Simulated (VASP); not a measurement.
# AgCl (Chlorargyrite): structure and properties in VASP, part 4 of 4

Aim: relax AgCl (Chlorargyrite), then compute properties on the relaxed cell. The start is a cell from a database of measured crystal structures.

VASP 6.6.1; SCAN; plane waves and PAW (Ag, Cl).

So far. Step 13 (Volume scan with SCAN, volume scale 1.06): The pressure falls from -1.99 to -2.79 GPa. The parabola predicted -2.74 GPa, +0.05 GPa off. The relaxed cell has a = 5.516 Å (conventional setting).

The database entry behind the starting cell differs from later determinations by our own check (an axis about 1.4 % short against later determinations), so it need not match the best structure at ambient conditions.

### 15. Fit for SCAN

This step: Birch-Murnaghan fit, SCAN; plane waves and PAW (VASP 6.6.1).

No new run; the numbers come from the runs before.

Numbers from this step:

| Quantity | Value |
| --- | --- |
| pressure derivative of the bulk modulus | 4.803 |
| r.m.s. error of the fit | 1.20e-5 eV/atom |
| minimum inside the sampled range | yes |
| bulk modulus | 53.41 GPa |
| equilibrium volume of the fit | 21.13 Å³/atom |

Energy above the fitted minimum against volume:

```
volume (Å³/atom)  energy above the fitted minimum (eV/atom)
           19.72                                     0.0180
           20.14                                    0.00854
           20.56                                    0.00275
           20.97                                     2.1e-4
           21.39                                     5.3e-4
           21.81                                    0.00346
           22.23                                    0.00871
```

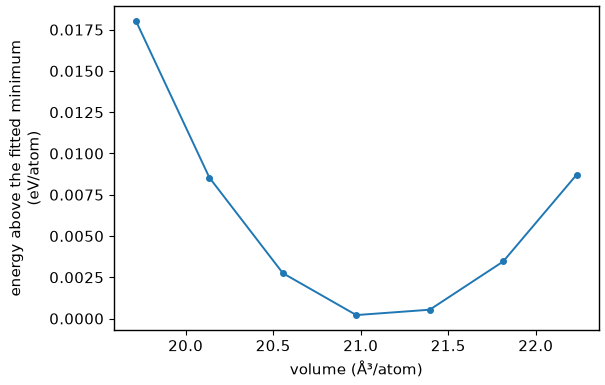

Energy above the fitted minimum against volume.

The fitted volume lies +0.74 % from the relaxed one. At a finite cutoff and mesh the minimum of the energy and the zero of the stress don't quite coincide, and the relaxation stops at a threshold.

### 16. Response to an electric field (SCAN)

This step: SCAN; plane waves and PAW (Ag, Cl) (VASP 6.6.1).

The response to a static field gives the electronic dielectric tensor and the Born charges. It needs tightly converged orbitals, hence the small EDIFF.

INCAR reads:

```
SYSTEM = AgCl
PREC = Accurate
ENCUT = 400
EDIFF = 1E-07
NELM = 100
ISMEAR = 0
SIGMA = 0.01
LREAL = .FALSE.
ALGO = Normal
METAGGA = SCAN
LASPH = .TRUE.
NBANDS = 15
LORBIT = 11
LWAVE = .FALSE.
LCHARG = .FALSE.
LCALCEPS = .TRUE.
LPEAD = .TRUE.
```

POSCAR reads:

```
AgCl
1.0
    0.0000000000      2.7578173435      2.7578173435
    2.7578173435      0.0000000000      2.7578173435
    2.7578173435      2.7578173435      0.0000000000
Ag Cl
1 1
Direct
    0.0000000000      0.0000000000      0.0000000000
    0.5000000000      0.5000000000      0.5000000000
```

KPOINTS reads:

```
Automatic mesh
0
Gamma
6 6 6
0 0 0
```

The projector-augmented-wave data sets are Ag and Cl (PBE family, release 64).

Command:

```console
$ mpirun -np 2 vasp_std
```

Log:

```text
[banner, memory and clock lines left out]
running    2 mpi-ranks, on    1 nodes
 distrk:  each k-point on    2 cores,    1 groups
 distr:  one band on    1 cores,    2 groups

 POSCAR found type information on POSCAR AgCl
 POSCAR found :  2 types and       2 ions
 [... a notice as in an earlier step ...]

 LDA part: xc-table for (None), standard interpolation
 [... a notice as in an earlier step ...]

 POSCAR, INCAR and KPOINTS ok, starting setup
 FFT: planning ... GRIDC
 FFT: planning ... GRID_SOFT
 FFT: planning ... GRID
 WAVECAR not read
 entering main loop
       N       E                     dE             d eps       ncg     rms          rms(c)
DAV:   1     0.462230939064E+02    0.46223E+02   -0.74809E+03   536   0.826E+02
DAV:   2    -0.429126265424E+02   -0.89136E+02   -0.82482E+02   640   0.205E+02
DAV:   3    -0.457689116154E+02   -0.28563E+01   -0.28502E+01   680   0.387E+01
[... 9 lines left out ...]
DAV:  13    -0.404281530259E+02   -0.14741E-03   -0.10860E-04   560   0.134E-01    0.214E-02
DAV:  14    -0.404281169982E+02    0.36028E-04   -0.99804E-06   592   0.463E-02    0.467E-03
DAV:  15    -0.404281170922E+02   -0.94004E-07   -0.62837E-07   656   0.757E-03
|                                                                             |
|           W    W    AA    RRRRR   N    N  II  N    N   GGGG   !!!           |
|           W    W   A  A   R    R  NN   N  II  NN   N  G    G  !!!           |
|           W    W  A    A  R    R  N N  N  II  N N  N  G       !!!           |
|           W WW W  AAAAAA  RRRRR   N  N N  II  N  N N  G  GGG   !            |
|           WW  WW  A    A  R   R   N   NN  II  N   NN  G    G                |
|           W    W  A    A  R    R  N    N  II  N    N   GGGG   !!!           |
|                                                                             |
|     One or more components of EFIELD_PEAD are too large for comfort. In     |
|     all probability, you are too near to the onset of Zener tunneling.      |
|                                                                             |
|          e |E dot A_1| =  0.00000 > 1/10, E_g/N_1 =  0.02222                |
|          e |E dot A_2| =  0.02758 > 1/10, E_g/N_2 =  0.02222                |
|          e |E dot A_3| =  0.02758 > 1/10, E_g/N_3 =  0.02222                |
|                                                                             |
|     Possible SOLUTIONS:                                                     |
|      ) Choose a smaller electric field.                                     |
|      ) Use a less dense grid of k-points.                                   |
|                                                                             |

       N       E                     dE             d eps       ncg     rms          rms(c)
SDA:   1    -0.404281282616E+02   -0.40428E+02   -0.60402E-07  1088   0.151E-06   0.000E+00
DMP:   2    -0.404281309270E+02   -0.26654E-05   -0.85310E-07  1088   0.177E-06   0.947E-07
DMP:   3    -0.404281320770E+02   -0.11500E-05   -0.76371E-08  1088   0.102E-07   0.233E-07
[... 3 lines left out ...]
DMP:   7    -0.404281312547E+02   -0.25250E-06   -0.53302E-09  1088   0.108E-08   0.656E-09
DMP:   8    -0.404281314347E+02   -0.18003E-06   -0.10537E-09  1088   0.213E-09   0.133E-09
DMP:   9    -0.404281313908E+02    0.43927E-07   -0.54107E-10  1088   0.138E-09  -0.759E-11
 final diagonalization occupied
 p_tot=( -0.193E+02 -0.193E+02 -0.193E+02 )
       N       E                     dE             d eps       ncg     rms          rms(c)
 p_tot=( -0.193E+02 -0.193E+02 -0.193E+02 )
dp_tot=(  0.000E+00  0.000E+00  0.000E+00 )  diag[e(oo)]=(  1.00000    ---      ---   )
SDA:   1    -0.404281313910E+02    0.43769E-07   -0.31211E-04  1088   0.780E-04   0.000E+00
 p_tot=( -0.193E+02 -0.193E+02 -0.193E+02 )
dp_tot=(  0.312E-02  0.855E-06  0.855E-06 )  diag[e(oo)]=(  2.34633    ---      ---   )
DMP:   2    -0.404281552684E+02   -0.23877E-04   -0.18918E-04  1088   0.253E-04   0.422E-04
 p_tot=( -0.193E+02 -0.193E+02 -0.193E+02 )
dp_tot=(  0.643E-02  0.178E-05  0.178E-05 )  diag[e(oo)]=(  3.77468    ---      ---   )
DMP:   3    -0.404281669616E+02   -0.11693E-04   -0.50823E-05  1088   0.694E-05   0.111E-04
 p_tot=( -0.193E+02 -0.193E+02 -0.193E+02 )
dp_tot=(  0.842E-02  0.238E-05  0.238E-05 )  diag[e(oo)]=(  4.63331    ---      ---   )
DMP:   4    -0.404281695083E+02   -0.25468E-05   -0.25400E-05  1088   0.632E-05   0.515E-07
 p_tot=( -0.193E+02 -0.193E+02 -0.193E+02 )
dp_tot=(  0.902E-02  0.261E-05  0.261E-05 )  diag[e(oo)]=(  4.89205    ---      ---   )
DMP:   5    -0.404281710853E+02   -0.15770E-05   -0.18072E-05  1088   0.360E-05   0.177E-05
 p_tot=( -0.193E+02 -0.193E+02 -0.193E+02 )
dp_tot=(  0.886E-02  0.262E-05  0.262E-05 )  diag[e(oo)]=(  4.82168    ---      ---   )
DMP:   6    -0.404281721488E+02   -0.10635E-05   -0.70352E-06  1088   0.125E-05   0.978E-06
 p_tot=( -0.193E+02 -0.193E+02 -0.193E+02 )
dp_tot=(  0.855E-02  0.256E-05  0.256E-05 )  diag[e(oo)]=(  4.68650    ---      ---   )
DMP:   7    -0.404281724839E+02   -0.33508E-06   -0.25885E-06  1088   0.682E-06  -0.667E-07
 p_tot=( -0.193E+02 -0.193E+02 -0.193E+02 )
dp_tot=(  0.837E-02  0.250E-05  0.250E-05 )  diag[e(oo)]=(  4.61189    ---      ---   )
DMP:   8    -0.404281726044E+02   -0.12055E-06   -0.16805E-06  1088   0.442E-06  -0.429E-07
 p_tot=( -0.193E+02 -0.193E+02 -0.193E+02 )
dp_tot=(  0.835E-02  0.248E-05  0.248E-05 )  diag[e(oo)]=(  4.60328    ---      ---   )
DMP:   9    -0.404281726823E+02   -0.77854E-07   -0.95671E-07  1088   0.218E-06   0.415E-07
 final diagonalization full
 p_tot=( -0.193E+02 -0.193E+02 -0.193E+02 )
[...]
|           W    W   A  A   R    R  NN   N  II  NN   N  G    G  !!!           |
|           W    W  A    A  R    R  N N  N  II  N N  N  G       !!!           |
|           W WW W  AAAAAA  RRRRR   N  N N  II  N  N N  G  GGG   !            |
|           WW  WW  A    A  R   R   N   NN  II  N   NN  G    G                |
|           W    W  A    A  R    R  N    N  II  N    N   GGGG   !!!           |
|                                                                             |
|     One or more components of EFIELD_PEAD are too large for comfort. In     |
|     all probability, you are too near to the onset of Zener tunneling.      |
|                                                                             |
|          e |E dot A_1| =  0.02758 > 1/10, E_g/N_1 =  0.02222                |
|          e |E dot A_2| =  0.00000 > 1/10, E_g/N_2 =  0.02222                |
|          e |E dot A_3| =  0.02758 > 1/10, E_g/N_3 =  0.02222                |
|                                                                             |
|     Possible SOLUTIONS:                                                     |
|      ) Choose a smaller electric field.                                     |
|      ) Use a less dense grid of k-points.                                   |
|                                                                             |

       N       E                     dE             d eps       ncg     rms          rms(c)
SDA:   1    -0.404281311889E+02    0.41416E-04   -0.70366E-07  1088   0.176E-06   0.000E+00
DMP:   2    -0.404281312809E+02   -0.92000E-07   -0.34317E-07  1088   0.572E-07   0.748E-07
 final diagonalization occupied
 p_tot=( -0.193E+02 -0.193E+02 -0.193E+02 )
       N       E                     dE             d eps       ncg     rms          rms(c)
 p_tot=( -0.193E+02 -0.193E+02 -0.193E+02 )
dp_tot=(  0.000E+00  0.000E+00  0.000E+00 )  diag[e(oo)]=(    ---    1.00000    ---   )
SDA:   1    -0.404281313025E+02   -0.11359E-06   -0.31218E-04  1088   0.780E-04   0.000E+00
 p_tot=( -0.193E+02 -0.193E+02 -0.193E+02 )
dp_tot=(  0.187E-05  0.312E-02  0.167E-05 )  diag[e(oo)]=(    ---    2.34636    ---   )
DMP:   2    -0.404281552670E+02   -0.23965E-04   -0.18922E-04  1088   0.254E-04   0.423E-04
 p_tot=( -0.193E+02 -0.193E+02 -0.193E+02 )
dp_tot=(  0.385E-05  0.643E-02  0.355E-05 )  diag[e(oo)]=(    ---    3.77475    ---   )
DMP:   3    -0.404281669605E+02   -0.11694E-04   -0.50829E-05  1088   0.694E-05   0.111E-04
 p_tot=( -0.193E+02 -0.193E+02 -0.193E+02 )
dp_tot=(  0.454E-05  0.842E-02  0.432E-05 )  diag[e(oo)]=(    ---    4.63339    ---   )
DMP:   4    -0.404281695058E+02   -0.25453E-05   -0.25402E-05  1088   0.632E-05   0.504E-07
 p_tot=( -0.193E+02 -0.193E+02 -0.193E+02 )
dp_tot=(  0.405E-05  0.902E-02  0.409E-05 )  diag[e(oo)]=(    ---    4.89213    ---   )
DMP:   5    -0.404281710839E+02   -0.15781E-05   -0.18073E-05  1088   0.360E-05   0.177E-05
 p_tot=( -0.193E+02 -0.193E+02 -0.193E+02 )
dp_tot=(  0.321E-05  0.886E-02  0.354E-05 )  diag[e(oo)]=(    ---    4.82175    ---   )
DMP:   6    -0.404281721486E+02   -0.10647E-05   -0.70363E-06  1088   0.125E-05   0.978E-06
 p_tot=( -0.193E+02 -0.193E+02 -0.193E+02 )
dp_tot=(  0.265E-05  0.855E-02  0.318E-05 )  diag[e(oo)]=(    ---    4.68657    ---   )
DMP:   7    -0.404281724832E+02   -0.33459E-06   -0.25894E-06  1088   0.682E-06  -0.667E-07
 p_tot=( -0.193E+02 -0.193E+02 -0.193E+02 )
dp_tot=(  0.251E-05  0.837E-02  0.313E-05 )  diag[e(oo)]=(    ---    4.61196    ---   )
DMP:   8    -0.404281726030E+02   -0.11982E-06   -0.16810E-06  1088   0.442E-06  -0.428E-07
 p_tot=( -0.193E+02 -0.193E+02 -0.193E+02 )
dp_tot=(  0.265E-05  0.835E-02  0.326E-05 )  diag[e(oo)]=(    ---    4.60334    ---   )
DMP:   9    -0.404281726819E+02   -0.78863E-07   -0.95693E-07  1088   0.218E-06   0.415E-07
 final diagonalization full
 p_tot=( -0.193E+02 -0.193E+02 -0.193E+02 )
dp_tot=(  0.285E-05  0.839E-02  0.340E-05 )  diag[e(oo)]=(    ---    4.61991    ---   )
|                                                                             |
|           W    W    AA    RRRRR   N    N  II  N    N   GGGG   !!!           |
|           W    W   A  A   R    R  NN   N  II  NN   N  G    G  !!!           |
|           W    W  A    A  R    R  N N  N  II  N N  N  G       !!!           |
|           W WW W  AAAAAA  RRRRR   N  N N  II  N  N N  G  GGG   !            |
|           WW  WW  A    A  R   R   N   NN  II  N   NN  G    G                |
|           W    W  A    A  R    R  N    N  II  N    N   GGGG   !!!           |
|                                                                             |
|     One or more components of EFIELD_PEAD are too large for comfort. In     |
|     all probability, you are too near to the onset of Zener tunneling.      |
|                                                                             |
|          e |E dot A_1| =  0.02758 > 1/10, E_g/N_1 =  0.02222                |
|          e |E dot A_2| =  0.02758 > 1/10, E_g/N_2 =  0.02222                |
|          e |E dot A_3| =  0.00000 > 1/10, E_g/N_3 =  0.02222                |
|                                                                             |
|     Possible SOLUTIONS:                                                     |
|      ) Choose a smaller electric field.                                     |
|      ) Use a less dense grid of k-points.                                   |
|                                                                             |

       N       E                     dE             d eps       ncg     rms          rms(c)
SDA:   1    -0.404281311969E+02    0.41406E-04   -0.70122E-07  1088   0.175E-06   0.000E+00
DMP:   2    -0.404281312653E+02   -0.68462E-07   -0.35130E-07  1088   0.588E-07   0.759E-07
 final diagonalization occupied
[... 11 lines left out ...]
 p_tot=( -0.193E+02 -0.193E+02 -0.193E+02 )
dp_tot=(  0.366E-05  0.392E-05  0.842E-02 )  diag[e(oo)]=(    ---      ---    4.63296 )
DMP:   4    -0.404281695055E+02   -0.25453E-05   -0.25396E-05  1088   0.632E-05   0.498E-07
 p_tot=( -0.193E+02 -0.193E+02 -0.193E+02 )
dp_tot=(  0.332E-05  0.333E-05  0.902E-02 )  diag[e(oo)]=(    ---      ---    4.89166 )
DMP:   5    -0.404281710816E+02   -0.15761E-05   -0.18071E-05  1088   0.360E-05   0.177E-05
 p_tot=( -0.193E+02 -0.193E+02 -0.193E+02 )
dp_tot=(  0.275E-05  0.247E-05  0.886E-02 )  diag[e(oo)]=(    ---      ---    4.82129 )
DMP:   6    -0.404281721466E+02   -0.10650E-05   -0.70353E-06  1088   0.125E-05   0.978E-06
 p_tot=( -0.193E+02 -0.193E+02 -0.193E+02 )
dp_tot=(  0.240E-05  0.191E-05  0.855E-02 )  diag[e(oo)]=(    ---      ---    4.68611 )
DMP:   7    -0.404281724827E+02   -0.33601E-06   -0.25887E-06  1088   0.682E-06  -0.667E-07
 p_tot=( -0.193E+02 -0.193E+02 -0.193E+02 )
dp_tot=(  0.237E-05  0.179E-05  0.837E-02 )  diag[e(oo)]=(    ---      ---    4.61151 )
DMP:   8    -0.404281726029E+02   -0.12026E-06   -0.16805E-06  1088   0.442E-06  -0.428E-07
 p_tot=( -0.193E+02 -0.193E+02 -0.193E+02 )
dp_tot=(  0.251E-05  0.194E-05  0.835E-02 )  diag[e(oo)]=(    ---      ---    4.60290 )
DMP:   9    -0.404281726812E+02   -0.78315E-07   -0.95652E-07  1088   0.218E-06   0.414E-07
 final diagonalization full
 p_tot=( -0.193E+02 -0.193E+02 -0.193E+02 )
dp_tot=(  0.266E-05  0.215E-05  0.839E-02 )  diag[e(oo)]=(    ---      ---    4.61947 )
   1 F= -.40428173E+02 E0= -.40428173E+02  d E =-.389072E-15
```

The job ended after 5.8 min (2 MPI ranks of Intel Xeon 6975P-C (Granite Rapids), shared host; peak memory 0.4 GiB).

Parts of OUTCAR (step 16):

```text
   k-points           NKPTS =     16   k-points in BZ     NKDIM =     16   number of bands    NBANDS=     16

   NELECT =      18.0000    total number of electrons

            Ionic dipole moment: p[ion]=(   -19.30472   -19.30472   -19.30472 ) |e| Angst

 Total electronic dipole moment: p[elc]=(     0.00000     0.00000     0.00839 ) |e| Angst

 MACROSCOPIC STATIC DIELECTRIC TENSOR (including local field effects)
 ------------------------------------------------------
           4.619742     0.000000    -0.000000
           0.000000     4.619742    -0.000000
           0.000000     0.000000     4.619742
 ------------------------------------------------------

 PIEZOELECTRIC TENSOR (including local field effects) (C/m^2)
          XX          YY          ZZ          XY          YZ          ZX
  --------------------------------------------------------------------------------
  x     0.00000     0.00000     0.00000     0.00000     0.00000     0.00000
  y     0.00000     0.00000     0.00000     0.00000     0.00000     0.00000
  z     0.00000     0.00000     0.00000     0.00000     0.00000     0.00000

 BORN EFFECTIVE CHARGES (including local field effects) (in |e|, cummulative output)
 ---------------------------------------------------------------------------------
 ion    1
    1     1.53394     0.00000     0.00000
    2     0.00000     1.53394    -0.00000
    3     0.00000     0.00000     1.53394
 ion    2
    1    -1.53394     0.00000     0.00000
    2    -0.00000    -1.53394     0.00000
    3    -0.00000    -0.00000    -1.53394

  Total       -0.0024994     -0.0024994     -0.0024994     -0.0000000     -0.0000000      0.0000000
  in kB       -0.0954580     -0.0954580     -0.0954580     -0.0000000     -0.0000000      0.0000000
  external PRESSURE =      -0.0954580 kB  Pullay stress =       0.0000000 kB

 POSITION                                       TOTAL-FORCE (eV/Angst)
 -----------------------------------------------------------------------------------
      0.00000      0.00000      0.00000         0.000000      0.000000      0.000000
      2.75782      2.75782      2.75782         0.000000      0.000000     -0.000000
 -----------------------------------------------------------------------------------
    total drift:                                0.000000      0.000000      0.000000

[... 6 parts as in an earlier step ...]

[... 4 further parts left out ...]
```

Energies printed during the response cycles are not total energies of the cell. The log warns that the applied field is near the limit of Zener tunnelling for this mesh, so the response is less certain.

This step gave:

```
bands                : 16
irreducible k-points : 16
```

Electronic dielectric tensor with local fields:

```
4.62 0.00 0.00
0.00 4.62 0.00
0.00 0.00 4.62
```

Born effective charge (e), principal values of the symmetric part by kind of site:

```
atom  atoms with these values    low  middle   high   mean
 Ag1                        1   1.53    1.53   1.53   1.53
 Cl2                        1  -1.53   -1.53  -1.53  -1.53
```

In full for Ag1:

```
1.53 0.00 0.00
0.00 1.53 0.00
0.00 0.00 1.53
```

The Born charges sum to zero; the printed set may have that rule imposed, so this is no test. The mean Born charge of Cl, -1.53 e, exceeds its nominal -1, the mark of charge that flows along bonds as atoms move.

### 17. What came out

| Property | Result |
| --- | --- |
| relaxed volume | 20.97 Å³/atom |
| relaxed conventional cell a, b, c | 5.516, 5.516, 5.516 Å |
| space group after relaxing, within 0.02 Å | Fm-3m (No. 225) |
| band gap | 1.33 eV, indirect (least direct gap of that run 3.50 eV) |
| gap among the points of the DOS mesh alone, an upper bound | 1.33 eV |
| bulk modulus from the fit | 53.4 GPa |
| volume from the fit | 21.1 Å³/atom |
| electronic dielectric constant, mean | 4.62 |

**Reading.** With SCAN, AgCl (Chlorargyrite) relaxes to 20.97 Å³/atom in space group Fm-3m (held by the symmetry of the run), has an indirect gap of 1.33 eV and has a bulk modulus of 53.4 GPa. Against the listed cell the volume lies +2.5 %. Band structure (SCAN): On this path the gap is indirect, 1.33 eV, with the valence top at L and the conduction bottom at Γ. The least direct gap is 3.50 eV. Response to an electric field (SCAN): The electronic dielectric tensor with local fields is isotropic, 4.62. Response to an electric field (SCAN): Mean Born effective charge: Ag1 1.53, Cl2 -1.53 e. Semilocal functionals usually underestimate gaps. Spin-orbit coupling is left out; it would split some degenerate bands. No search among competing phases was made, and a listed structure need not be the one stable at ambient conditions. All values are for a static lattice at zero temperature.

### A fault in the set-up: the field's strength, and how tightly its response was converged

The log of the dielectric run in step 16 has this warning:

```text
|     One or more components of EFIELD_PEAD are too large for comfort. In     |
|     all probability, you are too near to the onset of Zener tunneling.      |
|          e |E dot A_1| =  0.00000 > 1/10, E_g/N_1 =  0.02222                |
|          e |E dot A_2| =  0.02758 > 1/10, E_g/N_2 =  0.02222                |
|          e |E dot A_3| =  0.02758 > 1/10, E_g/N_3 =  0.02222                |
|     Possible SOLUTIONS:                                                     |
|      ) Choose a smaller electric field.                                     |
|      ) Use a less dense grid of k-points.                                   |
```

A finite field only has a stable state while its potential drop over the cells that the k mesh samples stays well below the gap. This field is past VASP's margin for that.

The rerun applies a weaker field. A weak field changes the energy so little that EDIFF has to be far tighter too. Changes to INCAR:

```diff
-EDIFF = 1E-07
+EDIFF = 1E-11
-NELM = 100
+NELM = 500
+EFIELD_PEAD = 0.002 0.002 0.002
```

The runs side by side:

| run | field (eV/Å) | ε∞ xx | Born charge xx of the first Ag (e) | Born charge xx of the first Cl (e) | wall time |
| --- | --- | --- | --- | --- | --- |
| first run | 0.01 | 4.620 | 1.534 | -1.534 | 5.8 min |
| tighter thresholds | 0.01 | 4.596 | 1.412 | -1.412 | 21 min |
| test | 0.004 | 4.595 | 1.412 | -1.412 | 22 min |
| rerun | 0.002 | 4.595 | 1.412 | -1.412 | 18 min |

The last step of the series changes these results by at most 0.001 in ε∞ and 0.001 e, which is about how well the rerun is converged in this setting. The warning on the field is gone from the rerun's log. The first run was on 2 MPI ranks of Intel Xeon 6975P-C (Granite Rapids), shared host. The new runs used another build of VASP 6.6.1, on 2 MPI ranks of AMD EPYC (Zen 3) in a virtual machine, shared host.

The Born charge xx of the first Ag goes from 1.534 to 1.412 e (-7.9 %) and the Born charge xx of the first Cl goes from -1.534 to -1.412 e (-7.9 %). The second row already has most of that change, so it comes mainly from how the first run was converged. These values supersede the first ones. Other numbers and conclusions above still rest on the first settings, and may be off too.

[Lines on the potential files, build, host, timing and source positions are cut from VASP's logs without a mark.]

[Logs are printed without paths, hosts, clocks, repeated set-up lines and the standing remarks that a program may print on its own settings, such as how far it seeks lower states.]

[Hosts, paths, dates, database ids (printed as entryN), source tags and the programs' standing remarks are cut or masked in the printed files.]
